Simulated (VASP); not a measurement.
**Geometry relaxation of Ge₃B₂C₃ (part 1 of 4)**

The run: geometry relaxation of Ge₃B₂C₃ (P1, 8 atoms in the cell). Method and program: Kohn-Sham DFT of a periodic cell, PBE, VASP PAW PBE potentials, recommended, no spin polarisation (VASP 6.6.1).

The structure was built on a prototype by a generator; it need not be a known phase.

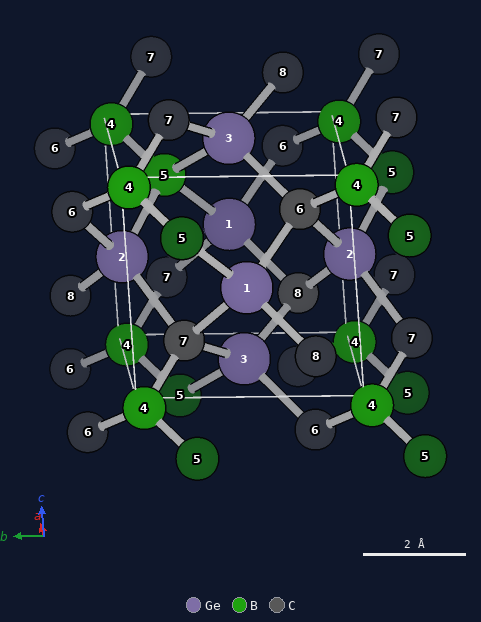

Figure 1. The input geometry (ball-and-stick view of the cell of the calculation, seen at an oblique angle; neighbours outside the cell are drawn fainter; atoms are numbered from 1 in the order of the input). An atom can appear more than once, as a periodic image.

## INCAR
```
PREC = Normal ; ENCUT = 520
EDIFF = 1E-5 ; ISMEAR = 0
SIGMA = 0.15 ; LREAL = Auto
LASPH = True ; NELM = 80
ALGO = Fast ; ISIF = 3
LWAVE = False ; LCHARG = False
GGA = PE ; IBRION = 2
NSW = 110 ; EDIFFG = -0.03
ISYM = 0 ; KPAR = 2
```

## KPOINTS
```
regular mesh
0
Gamma
  5 5 5
```

## POSCAR
```
Ge3B2C3
1.0
    3.0726655000      1.8288954200      2.6131634200
   -3.1303537400      1.7482100400      2.7354940700
   -0.0987197100     -3.6515342400      2.7247423800
Ge B C
3 2 3
Direct
    0.0074509600      0.4801558300      0.4927956200
    0.5173159100      0.9887477200      0.4932925500
    0.4818182900      0.4859051500      0.0342225000
    0.0119394000      0.9664644100      0.9518016000
    0.8342346200      0.7595096100      0.7701640200
    0.2290877200      0.2100724100      0.7824155600
    0.2304955400      0.7587219100      0.1921277600
    0.7609741500      0.2130436400      0.2491197300
```

Hardware: 2 threads of Intel Xeon @ 2.50GHz (Skylake/Cascade Lake), 176 GiB of memory available, shared host.

Run as:
```bash
cat potpaw_PBE.64/Ge_d/POTCAR potpaw_PBE.64/B/POTCAR potpaw_PBE.64/C/POTCAR > POTCAR
mpirun -np 2 vasp_std > vasp.out
```

## OSZICAR
```
N       E                     dE             d eps       ncg     rms          rms(c)
DAV:   1     0.599316120586E+03    0.59932E+03   -0.28391E+04  5512   0.416E+03
DAV:   2     0.649633881441E+02   -0.53435E+03   -0.51794E+03  4560   0.915E+02
DAV:   3    -0.459479225626E+02   -0.11091E+03   -0.10820E+03  5368   0.228E+02
DAV:   4    -0.529098929382E+02   -0.69620E+01   -0.68635E+01  5472   0.637E+01
DAV:   5    -0.531106242645E+02   -0.20073E+00   -0.20015E+00  5968   0.110E+01    0.120E+01
RMM:   6    -0.479339012779E+02    0.51767E+01   -0.11873E+01  5496   0.148E+01    0.515E+00
RMM:   7    -0.479338429563E+02    0.58322E-04   -0.54383E+00  5358   0.784E+00    0.261E+00
RMM:   8    -0.479313567129E+02    0.24862E-02   -0.52781E-01  5601   0.411E+00    0.155E+00
RMM:   9    -0.479371921652E+02   -0.58355E-02   -0.18269E-01  5541   0.291E+00    0.498E-01
RMM:  10    -0.479269424665E+02    0.10250E-01   -0.75239E-02  5701   0.158E+00    0.146E-01
RMM:  11    -0.479288108636E+02   -0.18684E-02   -0.19683E-02  6272   0.632E-01    0.139E-01
RMM:  12    -0.479285955412E+02    0.21532E-03   -0.17281E-03  5619   0.267E-01    0.682E-02
RMM:  13    -0.479286487480E+02   -0.53207E-04   -0.59406E-04  5309   0.136E-01    0.140E-02
RMM:  14    -0.479286564680E+02   -0.77199E-05   -0.15014E-04  5426   0.922E-02    0.162E-02
RMM:  15    -0.479286609896E+02   -0.45216E-05   -0.44183E-05  4058   0.341E-02
   1 F= -.47928661E+02 E0= -.47910303E+02  d E =-.479287E+02
       N       E                     dE             d eps       ncg     rms          rms(c)
DAV:   1    -0.460567129525E+02    0.18719E+01   -0.69229E+02  5372   0.324E+02    0.933E+00
RMM:   2    -0.486329604335E+02   -0.25762E+01   -0.41881E+01  5533   0.600E+01    0.448E+00
RMM:   3    -0.489695813105E+02   -0.33662E+00   -0.72185E+00  5524   0.256E+01    0.196E+00
RMM:   4    -0.490967575313E+02   -0.12718E+00   -0.21040E+00  5771   0.102E+01    0.122E+00
RMM:   5    -0.491403944563E+02   -0.43637E-01   -0.55364E-01  6351   0.587E+00    0.826E-01
RMM:   6    -0.491460484145E+02   -0.56540E-02   -0.71670E-02  6170   0.196E+00    0.286E-01
RMM:   7    -0.491460924134E+02   -0.43999E-04   -0.11976E-02  6104   0.812E-01    0.740E-02
RMM:   8    -0.491461676868E+02   -0.75273E-04   -0.23758E-03  6244   0.331E-01    0.595E-02
RMM:   9    -0.491461820771E+02   -0.14390E-04   -0.39107E-04  5957   0.143E-01    0.344E-02
RMM:  10    -0.491461875184E+02   -0.54414E-05   -0.95284E-05  4429   0.723E-02
   2 F= -.49146188E+02 E0= -.49123844E+02  d E =-.121753E+01
       N       E                     dE             d eps       ncg     rms          rms(c)
DAV:   1    -0.493584443732E+02   -0.21226E+00   -0.53681E+01  4948   0.478E+01    0.256E+00
RMM:   2    -0.493313661503E+02    0.27078E-01   -0.12187E+00  5515   0.999E+00    0.151E+00
RMM:   3    -0.492948720851E+02    0.36494E-01   -0.34879E-01  5523   0.498E+00    0.287E-01
RMM:   4    -0.492996610229E+02   -0.47889E-02   -0.84553E-02  5594   0.267E+00    0.242E-01
RMM:   5    -0.493024747241E+02   -0.28137E-02   -0.34270E-02  6650   0.130E+00    0.146E-01
RMM:   6    -0.493026414157E+02   -0.16669E-03   -0.22361E-03  5640   0.390E-01    0.863E-02
RMM:   7    -0.493027255041E+02   -0.84088E-04   -0.86137E-04  6068   0.195E-01    0.173E-02
RMM:   8    -0.493027199303E+02    0.55738E-05   -0.16827E-04  5523   0.117E-01    0.194E-02
RMM:   9    -0.493027240145E+02   -0.40842E-05   -0.41667E-05  4005   0.434E-02
   3 F= -.49302724E+02 E0= -.49281227E+02  d E =-.137406E+01
       N       E                     dE             d eps       ncg     rms          rms(c)
DAV:   1    -0.510859042271E+02   -0.17832E+01   -0.72100E+01  6848   0.757E+01    0.767E+00
RMM:   2    -0.500576638491E+02    0.10282E+01   -0.29430E+00  5508   0.173E+01    0.405E+00
RMM:   3    -0.496814903170E+02    0.37617E+00   -0.10369E+00  5516   0.848E+00    0.811E-01
RMM:   4    -0.496906066782E+02   -0.91164E-02   -0.26044E-01  5565   0.413E+00    0.616E-01
RMM:   5    -0.496958461772E+02   -0.52395E-02   -0.69068E-02  6212   0.182E+00    0.401E-01
RMM:   6    -0.496967715727E+02   -0.92540E-03   -0.99976E-03  5559   0.973E-01    0.955E-02
RMM:   7    -0.496969047782E+02   -0.13321E-03   -0.48362E-03  6202   0.525E-01    0.430E-02
RMM:   8    -0.496969856090E+02   -0.80831E-04   -0.78097E-04  6117   0.185E-01    0.233E-02
RMM:   9    -0.496970021280E+02   -0.16519E-04   -0.13902E-04  4536   0.748E-02    0.938E-03
RMM:  10    -0.496970034398E+02   -0.13118E-05   -0.16069E-05  3157   0.312E-02
   4 F= -.49697003E+02 E0= -.49676748E+02  d E =-.394279E+00
       N       E                     dE             d eps       ncg     rms          rms(c)
DAV:   1    -0.497154494170E+02   -0.18447E-01   -0.79583E-01  5984   0.918E+00    0.777E-01
RMM:   2    -0.497049617792E+02    0.10488E-01   -0.32880E-02  5510   0.186E+00    0.418E-01
RMM:   3    -0.497008864198E+02    0.40754E-02   -0.11628E-02  5509   0.973E-01    0.719E-02
RMM:   4    -0.497010133043E+02   -0.12688E-03   -0.28787E-03  5644   0.422E-01    0.543E-02
RMM:   5    -0.497010753889E+02   -0.62085E-04   -0.74837E-04  6016   0.194E-01    0.391E-02
RMM:   6    -0.497010910378E+02   -0.15649E-04   -0.13171E-04  5309   0.111E-01    0.108E-02
RMM:   7    -0.497010913663E+02   -0.32850E-06   -0.62096E-05  4141   0.652E-02
   5 F= -.49701091E+02 E0= -.49681108E+02  d E =-.398367E+00
       N       E                     dE             d eps       ncg     rms          rms(c)
DAV:   1    -0.499028604796E+02   -0.20177E+00   -0.36311E+01  4872   0.375E+01    0.272E+00
RMM:   2    -0.498583651738E+02    0.44495E-01   -0.10996E+00  5508   0.984E+00    0.160E+00
RMM:   3    -0.498041241032E+02    0.54241E-01   -0.25636E-01  5536   0.363E+00    0.311E-01
RMM:   4    -0.498090472025E+02   -0.49231E-02   -0.56823E-02  6052   0.186E+00    0.235E-01
RMM:   5    -0.498100190000E+02   -0.97180E-03   -0.12287E-02  6627   0.725E-01    0.128E-01
RMM:   6    -0.498101296223E+02   -0.11062E-03   -0.13698E-03  5786   0.247E-01    0.441E-02
RMM:   7    -0.498101569847E+02   -0.27362E-04   -0.37885E-04  5646   0.116E-01    0.203E-02
RMM:   8    -0.498101640233E+02   -0.70386E-05   -0.76837E-05  4238   0.506E-02
   6 F= -.49810164E+02 E0= -.49790153E+02  d E =-.109073E+00
       N       E                     dE             d eps       ncg     rms          rms(c)
DAV:   1    -0.498221650812E+02   -0.12008E-01   -0.15176E+00  4944   0.776E+00    0.542E-01
RMM:   2    -0.498199383322E+02    0.22267E-02   -0.40610E-02  5509   0.181E+00    0.322E-01
RMM:   3    -0.498176683915E+02    0.22699E-02   -0.10169E-02  5556   0.722E-01    0.476E-02
RMM:   4    -0.498178532418E+02   -0.18485E-03   -0.21159E-03  6059   0.355E-01    0.323E-02
RMM:   5    -0.498178903713E+02   -0.37130E-04   -0.47006E-04  6112   0.141E-01    0.157E-02
RMM:   6    -0.498178936577E+02   -0.32864E-05   -0.58180E-05  4425   0.512E-02
   7 F= -.49817894E+02 E0= -.49797841E+02  d E =-.116802E+00
       N       E                     dE             d eps       ncg     rms          rms(c)
DAV:   1    -0.499209491085E+02   -0.10306E+00   -0.61226E+00  7208   0.251E+01    0.184E+00
RMM:   2    -0.498597690353E+02    0.61180E-01   -0.17682E-01  5509   0.434E+00    0.974E-01
RMM:   3    -0.498378743331E+02    0.21895E-01   -0.70193E-02  5518   0.242E+00    0.173E-01
RMM:   4    -0.498384987207E+02   -0.62439E-03   -0.16988E-02  5694   0.103E+00    0.134E-01
RMM:   5    -0.498388481351E+02   -0.34941E-03   -0.47043E-03  6170   0.487E-01    0.911E-02
RMM:   6    -0.498389077791E+02   -0.59644E-04   -0.71650E-04  5577   0.247E-01    0.221E-02
RMM:   7    -0.498389234824E+02   -0.15703E-04   -0.34320E-04  5973   0.139E-01    0.899E-03
RMM:   8    -0.498389274905E+02   -0.40081E-05   -0.42269E-05  3723   0.475E-02
   8 F= -.49838927E+02 E0= -.49818373E+02  d E =-.210338E-01
       N       E                     dE             d eps       ncg     rms          rms(c)
DAV:   1    -0.498402001087E+02   -0.12766E-02   -0.70257E-02  6684   0.252E+00    0.201E-01
RMM:   2    -0.498394719838E+02    0.72812E-03   -0.20705E-03  5510   0.465E-01    0.106E-01
RMM:   3    -0.498392133397E+02    0.25864E-03   -0.79779E-04  5512   0.252E-01    0.192E-02
RMM:   4    -0.498392223901E+02   -0.90504E-05   -0.19800E-04  5439   0.112E-01    0.151E-02
RMM:   5    -0.498392263365E+02   -0.39463E-05   -0.47970E-05  4131   0.543E-02
   9 F= -.49839226E+02 E0= -.49818715E+02  d E =-.213327E-01
       N       E                     dE             d eps       ncg     rms          rms(c)
DAV:   1    -0.498505632094E+02   -0.11341E-01   -0.76943E-01  6800   0.718E+00    0.529E-01
RMM:   2    -0.498459903310E+02    0.45729E-02   -0.15246E-02  5515   0.125E+00    0.292E-01
RMM:   3    -0.498442109098E+02    0.17794E-02   -0.53628E-03  5522   0.622E-01    0.557E-02
RMM:   4    -0.498442715123E+02   -0.60603E-04   -0.13608E-03  5637   0.295E-01    0.344E-02
RMM:   5    -0.498443049911E+02   -0.33479E-04   -0.36803E-04  6099   0.137E-01    0.216E-02
RMM:   6    -0.498443109560E+02   -0.59649E-05   -0.53010E-05  4456   0.617E-02
  10 F= -.49844311E+02 E0= -.49823445E+02  d E =-.508462E-02
       N       E                     dE             d eps       ncg     rms          rms(c)
DAV:   1    -0.498494732557E+02   -0.51683E-02   -0.53153E-01  6720   0.597E+00    0.438E-01
RMM:   2    -0.498463410242E+02    0.31322E-02   -0.10465E-02  5516   0.104E+00    0.242E-01
RMM:   3    -0.498451211297E+02    0.12199E-02   -0.36769E-03  5523   0.514E-01    0.466E-02
RMM:   4    -0.498451647972E+02   -0.43668E-04   -0.94564E-04  5633   0.244E-01    0.287E-02
RMM:   5    -0.498451877186E+02   -0.22921E-04   -0.24923E-04  5822   0.114E-01    0.178E-02
RMM:   6    -0.498451925046E+02   -0.47860E-05   -0.41106E-05  3958   0.524E-02
  11 F= -.49845193E+02 E0= -.49824071E+02  d E =-.596617E-02
       N       E                     dE             d eps       ncg     rms          rms(c)
DAV:   1    -0.498521794677E+02   -0.69917E-02   -0.56237E-01  5396   0.526E+00    0.511E-01
RMM:   2    -0.498488007646E+02    0.33787E-02   -0.17341E-02  5514   0.137E+00    0.304E-01
RMM:   3    -0.498469496031E+02    0.18512E-02   -0.51852E-03  5576   0.534E-01    0.642E-02
RMM:   4    -0.498470246055E+02   -0.75002E-04   -0.12108E-03  5894   0.263E-01    0.241E-02
RMM:   5    -0.498470414186E+02   -0.16813E-04   -0.23145E-04  5834   0.103E-01    0.103E-02
RMM:   6    -0.498470433970E+02   -0.19784E-05   -0.27002E-05  3605   0.331E-02
  12 F= -.49847043E+02 E0= -.49825436E+02  d E =-.185089E-02
       N       E                     dE             d eps       ncg     rms          rms(c)
DAV:   1    -0.498470641606E+02   -0.22742E-04   -0.37761E-04  5668   0.139E-01    0.125E-02
RMM:   2    -0.498470621832E+02    0.19774E-05   -0.90797E-06  2667   0.364E-02
  13 F= -.49847062E+02 E0= -.49825444E+02  d E =-.186968E-02
       N       E                     dE             d eps       ncg     rms          rms(c)
DAV:   1    -0.498507696404E+02   -0.37055E-02   -0.18938E-01  6980   0.422E+00    0.349E-01
RMM:   2    -0.498486111831E+02    0.21585E-02   -0.57810E-03  5505   0.776E-01    0.187E-01
RMM:   3    -0.498478530222E+02    0.75816E-03   -0.20825E-03  5514   0.406E-01    0.414E-02
RMM:   4    -0.498478528462E+02    0.17602E-06   -0.55157E-04  5680   0.174E-01    0.229E-02
RMM:   5    -0.498478576654E+02   -0.48191E-05   -0.12025E-04  5323   0.824E-02    0.154E-02
RMM:   6    -0.498478582533E+02   -0.58797E-06   -0.22823E-05  2899   0.381E-02
  14 F= -.49847858E+02 E0= -.49826010E+02  d E =-.796070E-03
```

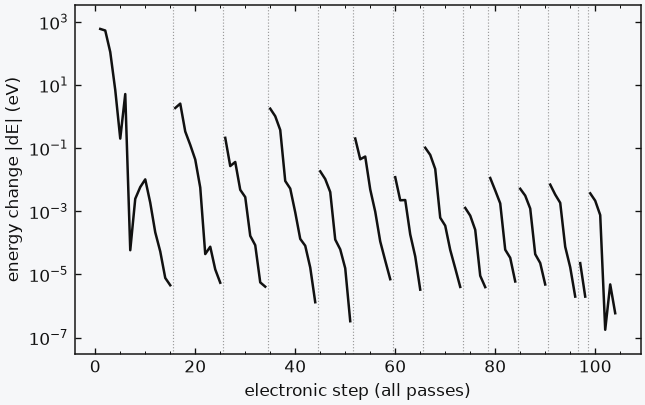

Figure 2. Convergence of the self-consistent field: energy change |dE| against the electronic step. Each stretch between dotted lines is the SCF of one geometry step of a relaxation. The 14 ionic steps take 2 to 15 electronic steps each. The density is held fixed in the first few steps, and dE rises again when its update begins.

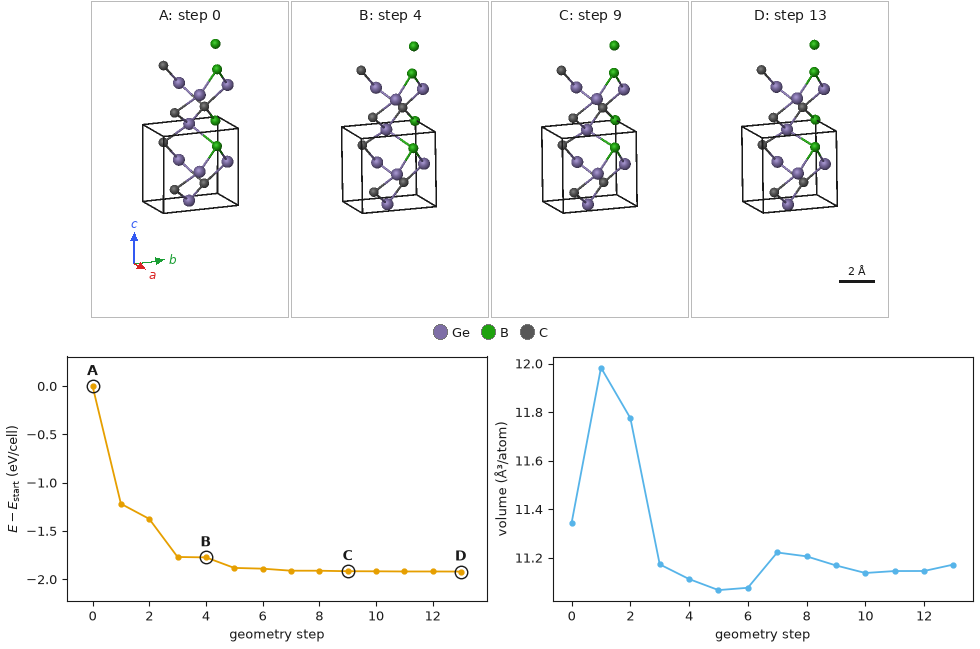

Figure 3. Frames of the relaxation (ball-and-stick view of the cell of the calculation, repeated 1 × 1 × 2, seen slightly off an axis) above the curves, on which the letters mark them (steps are counted from 0).

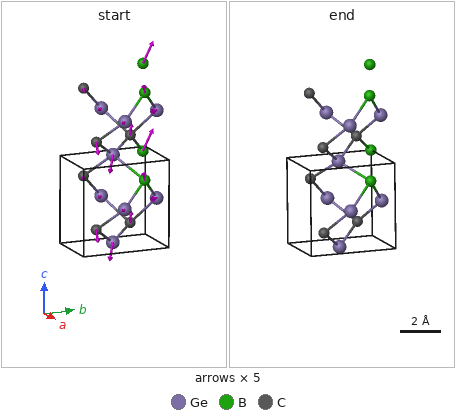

Figure 4. Before (left) and after (right) the relaxation, at one scale (ball-and-stick view of the cell of the calculation, repeated 1 × 1 × 2, seen slightly off an axis). The pink arrows give the displacements (without the part carried along by the change of the cell), magnified 5 times. The energy falls by 1.919 eV per cell of the calculation in 13 geometry steps. The largest force component goes from 5.2 to 0.025 eV/Å. B4 moves most relative to the cell: 0.26 Å. By element the largest moves are B 0.26 Å, Ge 0.21 Å, C 0.17 Å. The volume changes by −1.5 %, with a 4.429 → 4.500 Å (+1.6 %), b 4.510 → 4.462 Å (−1.1 %), c 4.557 → 4.456 Å (−2.2 %), α 86.2° → 88.1°, β 89.6° → 88.6°, γ 87.9° → 88.7°. Among the contacts that change: B4–C8 2.097 → 1.716 Å, B4–B5 1.530 → 1.766 Å, Ge2–C7 2.210 → 1.977 Å, Ge3–B5 2.307 → 2.093 Å. Among the angles that change: B5–B4–C6 119.2° → 108.7°, B5–Ge3–C6 114.6° → 123.6°, C7–Ge3–C8 126.0° → 118.0°. The space group (tolerance 0.01 Å) goes from P1 (No. 1) to Cm (No. 8). (Atoms are counted from 1 in the order of the input.)

## Parts of OUTCAR
```
PREC = Normal
   ENCUT = 520
   EDIFF = 1E-5
   ISMEAR = 0
   LREAL = Auto
   LASPH = True
   NELM = 80
   ISIF = 3
   GGA = PE
   IBRION = 2
   NSW = 110
   EDIFFG = -0.03
   ISYM = 0

 ion  position               nearest neighbor table
   1  0.007  0.480  0.493-   5 1.98   6 1.98   8 2.04   7 2.07
   2  0.517  0.989  0.493-   8 1.83   5 2.09   6 2.10   7 2.21
   3  0.482  0.486  0.034-   7 1.81   8 1.94   6 2.10   5 2.31
   4  0.012  0.966  0.952-   5 1.53   6 1.64   7 1.68   8 2.10
   5  0.834  0.760  0.770-   4 1.53   1 1.98   2 2.09   3 2.31
   6  0.229  0.210  0.782-   4 1.64   1 1.98   2 2.10   3 2.10
   7  0.230  0.759  0.192-   4 1.68   3 1.81   1 2.07   2 2.21
   8  0.761  0.213  0.249-   2 1.83   3 1.94   1 2.04   4 2.10

IMPORTANT INFORMATION: All symmetrisations will be switched off!
NOSYMM: (Re-)initialisation of all symmetry stuff for point group C_1.

----------------------------------------------------------------------------------------

                                     Primitive cell

  volume of cell :      90.7550

  direct lattice vectors                    reciprocal lattice vectors
     3.072665500  1.828895420  2.613163420     0.162549427  0.091007227  0.127851661
    -3.130353740  1.748210040  2.735494070    -0.160049866  0.095093309  0.121639535
    -0.098719710 -3.651534240  2.724742380     0.004788431 -0.182748998  0.122271556

  length of vectors
     4.428854795  4.509798298  4.557155793     0.225943973  0.222384517  0.219932850

  position of ions in fractional coordinates (direct lattice)
     0.007450960  0.480155830  0.492795620
     0.517315910  0.988747720  0.493292550
     0.481818290  0.485905150  0.034222500
     0.011939400  0.966464410  0.951801600
     0.834234620  0.759509610  0.770164020
     0.229087720  0.210072410  0.782415560
     0.230495540  0.758721910  0.192127760
     0.760974150  0.213043640  0.249119730

  ion indices of the primitive-cell ions
   primitive index   ion index
                 1           1
                 2           2
                 3           3
                 4           4
                 5           5
                 6           6
                 7           7
                 8           8

----------------------------------------------------------------------------------------

 KPOINTS: regular mesh

Automatic generation of k-mesh.
 Grid dimensions read from file:
 generate k-points for:    5    5    5

 Generating k-lattice:

  Cartesian coordinates                     Fractional coordinates (reciprocal lattice)
     0.032509885  0.018201445  0.025570332     0.200000000  0.000000000  0.000000000
    -0.032009973  0.019018662  0.024327907    -0.000000000  0.200000000  0.000000000
     0.000957686 -0.036549800  0.024454311     0.000000000  0.000000000  0.200000000

  Length of vectors
     0.045188795  0.044476903  0.043986570

  Shift w.r.t. Gamma in fractional coordinates (k-lattice)
     0.000000000  0.000000000  0.000000000

 Subroutine IBZKPT returns following result:
 ===========================================

 Found     63 irreducible k-points:
```

(Continued in part 2 of 4.)

Cost: the PBE cell relaxation behind this (8 atoms in its input) took 12 min on 2 MPI ranks of Intel Xeon Platinum 8259CL (Skylake/Cascade Lake). The machine was shared, so the time is rough.

A second look at the settings:

The output of the VASP run above holds a warning:

```
You have a (more or less) 'small supercell' and for smaller cells
it is recommended to use the reciprocal-space projection scheme!
The real-space optimization is not efficient for small cells and it
is also less accurate ...
Therefore, set LREAL=.FALSE. in the INCAR file.
```

LREAL = Auto evaluates the projectors on a real-space grid. That approximation is meant to save time in large cells, and LREAL = .FALSE. avoids its error.

The run was repeated with this line in the INCAR, all else as before:

```
LREAL = .FALSE.
```

The warning no longer appears.

|  | first run | second run |
| --- | --- | --- |
| energy per atom, σ → 0 (eV) | -6.2283 | -6.2280 |
| relaxed length of the first cell vector (Å) | 4.500 | 4.495 |
| relaxed length of the second cell vector (Å) | 4.462 | 4.460 |
| relaxed length of the third cell vector (Å) | 4.456 | 4.457 |

Here the values hardly move, which could only be known by checking. The table's cell vectors are those of the input file, which needn't be the axes named or drawn above.

Both runs used VASP 6.6.1, the later one in a build with local bug fixes. The second took 11 min on one core of an Intel Xeon 6975P-C, on a shared host.
